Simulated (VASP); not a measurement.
# Run report: BN, geometry relaxation (part 3 of 3)

BN (P6₃/mmc, 4 atoms in the cell); Kohn-Sham DFT of a periodic cell, LDA, VASP PAW LDA potentials, recommended, no spin polarisation (VASP 6.6.1); cutoff 350 eV, 9×9×4 k-mesh, Gaussian smearing of 0.02 eV. The structure derives from an entry of the Crystallography Open Database.

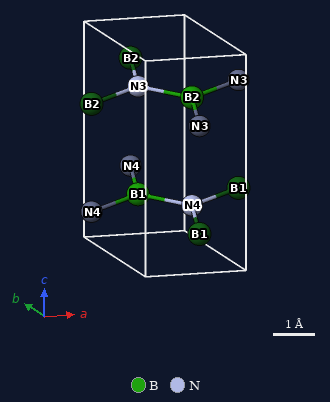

The geometry at step 4, counting from 0 (ball-and-stick view of the cell of the calculation, seen at an oblique angle; neighbours outside the cell are drawn fainter; atoms are numbered from 1 in the order of the input).

### Parts of OUTCAR, continued
```
 POSITION                                       TOTAL-FORCE (eV/Angst)
 -----------------------------------------------------------------------------------
     -0.00000      1.42914      1.51621        -0.000000     -0.000000      0.000000
      1.23767      0.71457      4.54863         0.000000     -0.000000      0.000000
     -0.00000      1.42914      4.54863        -0.000000      0.000000      0.000000
      1.23767      0.71457      1.51621         0.000000     -0.000000      0.000000
 -----------------------------------------------------------------------------------
    total drift:                               -0.000002      0.000001      0.000000

  FREE ENERGIE OF THE ION-ELECTRON SYSTEM (eV)
  ---------------------------------------------------
  free  energy   TOTEN  =       -38.7339837590 eV

  energy  without entropy=      -38.7339837590  energy(sigma->0) =      -38.73398376

--------------------------------------- Ionic step        6  -------------------------------------------

 number of electron      15.9999998 magnetization

------------------------ aborting loop because EDIFF is reached ----------------------------------------

  FORCE on cell =-STRESS in cart. coord.  units (eV):
  Direction    XX          YY          ZZ          XY          YZ          ZX
  --------------------------------------------------------------------------------------
  -------------------------------------------------------------------------------------
  Total       -0.3715607     -0.3715607     -0.0511966      0.0000000     -0.0000000      0.0000000
  in kB      -18.8301879    -18.8301878     -2.5945747      0.0000000     -0.0000000      0.0000000
  external PRESSURE =     -13.4183168 kB  Pullay stress =       0.0000000 kB

 VOLUME and BASIS-vectors are now :
 -----------------------------------------------------------------------------
  energy-cutoff  :      350.00
  volume of cell :       31.61
      direct lattice vectors                 reciprocal lattice vectors
     2.478635455 -0.000000000  0.000000000     0.403447791  0.232930691 -0.000000000
    -1.239317727  2.146561266 -0.000000000     0.000000000  0.465861383  0.000000000
     0.000000000 -0.000000000  5.941959834     0.000000000  0.000000000  0.168294641

 POSITION                                       TOTAL-FORCE (eV/Angst)
 -----------------------------------------------------------------------------------
     -0.00000      1.43104      1.48549        -0.000000      0.000000      0.000000
      1.23932      0.71552      4.45647         0.000000     -0.000000      0.000000
     -0.00000      1.43104      4.45647        -0.000000      0.000000      0.000000
      1.23932      0.71552      1.48549         0.000000     -0.000000      0.000000
 -----------------------------------------------------------------------------------
    total drift:                               -0.000002      0.000001      0.000000

  FREE ENERGIE OF THE ION-ELECTRON SYSTEM (eV)
  ---------------------------------------------------
  free  energy   TOTEN  =       -38.7389479109 eV

  energy  without entropy=      -38.7389479109  energy(sigma->0) =      -38.73894791

--------------------------------------- Ionic step        7  -------------------------------------------

 number of electron      15.9999998 magnetization

------------------------ aborting loop because EDIFF is reached ----------------------------------------

  FORCE on cell =-STRESS in cart. coord.  units (eV):
  Direction    XX          YY          ZZ          XY          YZ          ZX
  --------------------------------------------------------------------------------------
  -------------------------------------------------------------------------------------
  Total        1.0518018      1.0518018      0.1364291      0.0000000      0.0000000      0.0000000
  in kB       54.1826429     54.1826427      7.0280246      0.0000000      0.0000000      0.0000000
  external PRESSURE =      38.4644368 kB  Pullay stress =       0.0000000 kB

 VOLUME and BASIS-vectors are now :
 -----------------------------------------------------------------------------
  energy-cutoff  :      350.00
  volume of cell :       31.10
      direct lattice vectors                 reciprocal lattice vectors
     2.466040621 -0.000000000  0.000000000     0.405508324  0.234120341 -0.000000000
    -1.233020310  2.135653820 -0.000000000     0.000000000  0.468240682  0.000000000
     0.000000000 -0.000000000  5.905452835    -0.000000000  0.000000000  0.169335024

 POSITION                                       TOTAL-FORCE (eV/Angst)
 -----------------------------------------------------------------------------------
     -0.00000      1.42377      1.47636         0.000000      0.000000      0.000000
      1.23302      0.71188      4.42909        -0.000000     -0.000000      0.000000
     -0.00000      1.42377      4.42909        -0.000000     -0.000000      0.000000
      1.23302      0.71188      1.47636         0.000000      0.000000      0.000000
 -----------------------------------------------------------------------------------
    total drift:                               -0.000002      0.000001      0.000000

  FREE ENERGIE OF THE ION-ELECTRON SYSTEM (eV)
  ---------------------------------------------------
  free  energy   TOTEN  =       -38.7352334604 eV

  energy  without entropy=      -38.7352334604  energy(sigma->0) =      -38.73523346

--------------------------------------- Ionic step        8  -------------------------------------------

 number of electron      15.9999998 magnetization

 Free energy of the ion-electron system (eV)
  ---------------------------------------------------
  ext. energy  EPLUGINS =         0.00000000
  ---------------------------------------------------
  free energy    TOTEN  =       -38.73948494 eV

  energy without entropy =      -38.73948494  energy(sigma->0) =      -38.73948494

 E-fermi :   3.5265     XC(G=0): -11.2969

 val. band max:        3.3782284370   @ k =   0.3333   0.2222   0.0000
 cond. band min:       7.4956285849   @ k =   0.4444   0.1111   0.2500
 fundamental gap:      4.1174001478
 Fermi energy:         3.5265346627

 k-point     1 :       0.0000    0.0000    0.0000
  band No.  band energies     occupation
      1     -14.6891      2.00000
      2     -13.9999      2.00000
      3      -3.7983      2.00000
      4      -0.1867      2.00000
      5       1.9906      2.00000
      6       1.9906      2.00000
      7       2.0923      2.00000
      8       2.0923      2.00000
      9       9.2362      0.00000
     10      14.8825      0.00000
     11      14.9497      0.00000
     12      14.9497      0.00000

 k-point     2 :       0.1111   -0.0000    0.0000
  band No.  band energies     occupation
      1     -14.4370      2.00000
      2     -13.7657      2.00000
      3      -3.4508      2.00000
      4       0.1110      2.00000
      5       1.0296      2.00000
      6       1.1449      2.00000
      7       1.5274      2.00000
      8       1.6484      2.00000
      9       9.6590      0.00000
     10      14.5389      0.00000
     11      14.7117      0.00000
     12      15.1860      0.00000

 k-point     3 :       0.2222   -0.0000    0.0000
  band No.  band energies     occupation
      1     -13.7060      2.00000
      2     -13.0889      2.00000
      3      -2.4359      2.00000
      4      -1.2097      2.00000
      5      -1.0371      2.00000
      6       0.5391      2.00000
      7       0.6870      2.00000
      8       0.9532      2.00000
      9      10.6866      0.00000
     10      12.9444      0.00000
     11      13.5061      0.00000
     12      14.1815      0.00000

 k-point     4 :       0.3333    0.0000    0.0000
  band No.  band energies     occupation
      1     -12.5924      2.00000
      2     -12.0848      2.00000
      3      -3.6771      2.00000
      4      -3.4508      2.00000
      5      -0.8459      2.00000
      6      -0.3652      2.00000
      7      -0.2010      2.00000
      8       2.1616      2.00000
      9       9.9373      0.00000
     10      11.6057      0.00000
     11      12.0242      0.00000
     12      13.7283      0.00000

 k-point     5 :       0.4444   -0.0000    0.0000
  band No.  band energies     occupation
      1     -11.4558      2.00000
      2     -11.1810      2.00000
      3      -5.4565      2.00000
      4      -5.2775      2.00000
      5      -0.8745      2.00000
      6      -0.7009      2.00000
      7       0.9185      2.00000
      8       3.0455      2.00000
      9       7.6516      0.00000
     10       9.8609      0.00000
     11      13.1210      0.00000
     12      13.4808      0.00000

 [... the levels of 18 k-points are left out ...]

 k-point    24 :       0.3333    0.3333    0.2500
  band No.  band energies     occupation
      1     -10.5007      2.00000
      2     -10.5007      2.00000
      3      -4.9766      2.00000
      4      -4.7121      2.00000
      5      -3.7913      2.00000
      6      -3.7913      2.00000
      7       3.1393      2.00000
      8       3.1393      2.00000
      9       8.1361      0.00000
     10       8.1361      0.00000
     11      13.8386      0.00000
     12      16.5587      0.00000

 [... further k-points ...]

------------------------ aborting loop because EDIFF is reached ----------------------------------------

  FORCE on cell =-STRESS in cart. coord.  units (eV):
  Direction    XX          YY          ZZ          XY          YZ          ZX
  --------------------------------------------------------------------------------------
  -------------------------------------------------------------------------------------
  Total       -0.0020171     -0.0020171     -0.0018725     -0.0000000     -0.0000000      0.0000000
  in kB       -0.1026633     -0.1026633     -0.0953026     -0.0000000     -0.0000000      0.0000000
  external PRESSURE =      -0.1002098 kB  Pullay stress =       0.0000000 kB

 VOLUME and BASIS-vectors are now :
 -----------------------------------------------------------------------------
  energy-cutoff  :      350.00
  volume of cell :       31.48
      direct lattice vectors                 reciprocal lattice vectors
     2.475336656 -0.000000000  0.000000000     0.403985453  0.233241110 -0.000000000
    -1.237668328  2.143704422 -0.000000000     0.000000000  0.466482221  0.000000000
     0.000000000 -0.000000000  5.932398036    -0.000000000  0.000000000  0.168565898

 POSITION                                       TOTAL-FORCE (eV/Angst)
 -----------------------------------------------------------------------------------
     -0.00000      1.42914      1.48310         0.000000      0.000000      0.000000
      1.23767      0.71457      4.44930        -0.000000     -0.000000      0.000000
     -0.00000      1.42914      4.44930        -0.000000     -0.000000      0.000000
      1.23767      0.71457      1.48310         0.000000      0.000000      0.000000
 -----------------------------------------------------------------------------------
    total drift:                               -0.000002      0.000001      0.000000

  FREE ENERGIE OF THE ION-ELECTRON SYSTEM (eV)
  ---------------------------------------------------
  free  energy   TOTEN  =       -38.7394849414 eV

  energy  without entropy=      -38.7394849414  energy(sigma->0) =      -38.73948494

 reached required accuracy - stopping structural energy minimisation
```

### CONTCAR
```
BN
   1.00000000000000
     2.4753366557066356   -0.0000000000000000    0.0000000000000000
    -1.2376683278533178    2.1437044221497850   -0.0000000000000000
     0.0000000000000000   -0.0000000000000000    5.9323980358294044
  B               N
     2     2
Direct
     0.3333333300000021    0.6666666699999979    0.2500000000000000
     0.6666666699999979    0.3333333300000021    0.7500000000000000
     0.3333333300000021    0.6666666699999979    0.7500000000000000
     0.6666666699999979    0.3333333300000021    0.2500000000000000

  0.00000000E+00  0.00000000E+00  0.00000000E+00
  0.00000000E+00  0.00000000E+00  0.00000000E+00
  0.00000000E+00  0.00000000E+00  0.00000000E+00
  0.00000000E+00  0.00000000E+00  0.00000000E+00
```

### Trajectory as extended XYZ (Å, eV, eV/Å), 8 frames, from step=0 to step=7
```
4
Lattice="2.4982 0.0000 0.0000 -1.2491 2.1635 0.0000 0.0000 0.0000 6.6357" Properties=species:S:1:pos:R:3:forces:R:3 step=0 energy=-38.55965
B     0.0000    1.4424    1.6589    0.0000   0.0000   0.0000
B     1.2491    0.7212    4.9768    0.0000   0.0000   0.0000
N     0.0000    1.4424    4.9768    0.0000   0.0000   0.0000
N     1.2491    0.7212    1.6589    0.0000   0.0000   0.0000
4
Lattice="2.4053 -0.0000 0.0000 -1.2027 2.0831 -0.0000 0.0000 0.0000 6.4102" Properties=species:S:1:pos:R:3:forces:R:3 step=1 energy=-38.45835
B     0.0000    1.3887    1.6026    0.0000   0.0000   0.0000
B     1.2027    0.6944    4.8077    0.0000   0.0000   0.0000
N     0.0000    1.3887    4.8077    0.0000   0.0000   0.0000
N     1.2027    0.6944    1.6026    0.0000   0.0000   0.0000
4
Lattice="2.4624 -0.0000 0.0000 -1.2312 2.1325 -0.0000 0.0000 0.0000 6.5488" Properties=species:S:1:pos:R:3:forces:R:3 step=2 energy=-38.62446
B     0.0000    1.4217    1.6372    0.0000   0.0000   0.0000
B     1.2312    0.7108    4.9116    0.0000   0.0000   0.0000
N     0.0000    1.4217    4.9116    0.0000   0.0000   0.0000
N     1.2312    0.7108    1.6372    0.0000   0.0000   0.0000
4
Lattice="2.4679 -0.0000 0.0000 -1.2340 2.1373 -0.0000 0.0000 -0.0000 6.3432" Properties=species:S:1:pos:R:3:forces:R:3 step=3 energy=-38.68804
B     0.0000    1.4248    1.5858    0.0000   0.0000   0.0000
B     1.2340    0.7124    4.7574    0.0000   0.0000   0.0000
N     0.0000    1.4248    4.7574    0.0000   0.0000   0.0000
N     1.2340    0.7124    1.5858    0.0000   0.0000   0.0000
4
Lattice="2.4753 -0.0000 0.0000 -1.2377 2.1437 -0.0000 0.0000 -0.0000 6.0648" Properties=species:S:1:pos:R:3:forces:R:3 step=4 energy=-38.73398
B     0.0000    1.4291    1.5162    0.0000   0.0000   0.0000
B     1.2377    0.7146    4.5486    0.0000   0.0000   0.0000
N     0.0000    1.4291    4.5486    0.0000   0.0000   0.0000
N     1.2377    0.7146    1.5162    0.0000   0.0000   0.0000
4
Lattice="2.4786 -0.0000 0.0000 -1.2393 2.1466 -0.0000 0.0000 -0.0000 5.9420" Properties=species:S:1:pos:R:3:forces:R:3 step=5 energy=-38.73895
B     0.0000    1.4310    1.4855    0.0000   0.0000   0.0000
B     1.2393    0.7155    4.4565    0.0000   0.0000   0.0000
N     0.0000    1.4310    4.4565    0.0000   0.0000   0.0000
N     1.2393    0.7155    1.4855    0.0000   0.0000   0.0000
4
Lattice="2.4660 -0.0000 0.0000 -1.2330 2.1357 -0.0000 0.0000 -0.0000 5.9055" Properties=species:S:1:pos:R:3:forces:R:3 step=6 energy=-38.73523
B     0.0000    1.4238    1.4764    0.0000   0.0000   0.0000
B     1.2330    0.7119    4.4291    0.0000   0.0000   0.0000
N     0.0000    1.4238    4.4291    0.0000   0.0000   0.0000
N     1.2330    0.7119    1.4764    0.0000   0.0000   0.0000
4
Lattice="2.4753 -0.0000 0.0000 -1.2377 2.1437 -0.0000 0.0000 -0.0000 5.9324" Properties=species:S:1:pos:R:3:forces:R:3 step=7 energy=-38.73948
B     0.0000    1.4291    1.4831    0.0000   0.0000   0.0000
B     1.2377    0.7146    4.4493    0.0000   0.0000   0.0000
N     0.0000    1.4291    4.4493    0.0000   0.0000   0.0000
N     1.2377    0.7146    1.4831    0.0000   0.0000   0.0000
```

This output came from the following input.

### INCAR
```
SYSTEM = BN
PREC = Accurate
ENCUT = 350
EDIFF = 1E-7
ISMEAR = 0
SIGMA = 0.02
LREAL = .FALSE.
LASPH = .TRUE.
NELM = 80
ALGO = Normal
ISIF = 3
LWAVE = .FALSE.
LCHARG = .FALSE.
GGA = CA
IBRION = 2
NSW = 80
EDIFFG = -0.002
KPAR = 4
```

### KPOINTS
```
Automatic mesh
0
G
  9 9 4
  0 0 0
```

### POSCAR
```
BN
1.0
    2.4982400000      0.0000000000      0.0000000000
   -1.2491200000      2.1635393000      0.0000000000
    0.0000000000      0.0000000000      6.6357000000
B N
2 2
Direct
    0.3333333300      0.6666666700      0.2500000000
    0.6666666700      0.3333333300      0.7500000000
    0.3333333300      0.6666666700      0.7500000000
    0.6666666700      0.3333333300      0.2500000000
```

Command:
```bash
cat potpaw_LDA.64/B/POTCAR potpaw_LDA.64/N/POTCAR > POTCAR
mpirun -np 4 vasp_std > vasp.out
```

### Key numbers

| quantity | value |
| --- | --- |
| outcome | converged |
| space group (tolerance 0.01 Å) | P6₃/mmc (194) |
| electrons treated | 16 |
| free energy | −38.7395 eV |
| Fermi energy | 3.527 eV |
| gap on the k-point mesh | 4.12 eV |
| pressure | −0.01 GPa |
| final volume | 31.48 Å³ |
| largest force (length of the vector) at the end | under 0.001 eV/Å |
| final cell | a = 2.475 Å, b = 2.475 Å, c = 5.932 Å, α = 90.00°, β = 90.00°, γ = 120.00° |
| hardware | 4 threads of Intel Xeon @ 2.90GHz (Ice Lake), 64 GiB of memory available, shared host |
| wall time | 9.9 s (CPU time 37 s) |
| peak memory | 0.13 GiB |

### Notes

The volume changed by more than 5 % on the plane waves of the start, so the result carries a basis error; a second relaxation from the end is advised.

Refining the calculation:

A setting needs another look in the VASP run above. ENCUT = 350 eV lies below the default cutoff (ENMAX) of the N potential. An incomplete basis shows most in the stress, where it acts as a false pressure (Pulay stress), and so also in a relaxed cell. The usual choice for stresses is about 1.3 times the largest ENMAX.

So the calculation was run again with this line in the INCAR, and nothing else changed:

```
ENCUT = 520
```

|  | first run | second run |
| --- | --- | --- |
| relaxed volume per atom (Å³) | 7.87 | 8.68 |
| relaxed length of the first cell vector (Å) | 2.475 | 2.491 |
| relaxed length of the third cell vector (Å) | 5.932 | 6.461 |
| gap on the k mesh (eV) | 4.12 | 4.20 |

With the change the relaxed volume per atom grows by 0.81 Å³ (10 %) and the gap rises by 0.08 eV. As far as this setting goes, the second run's values are the better ones. The other settings and the input cell are as before, and weren't tested.

Both runs used VASP 6.6.1, the later one in a build with local bug fixes that don't change this comparison. The second took 49 s on one core of an Intel Xeon 6975P-C, on a shared host.
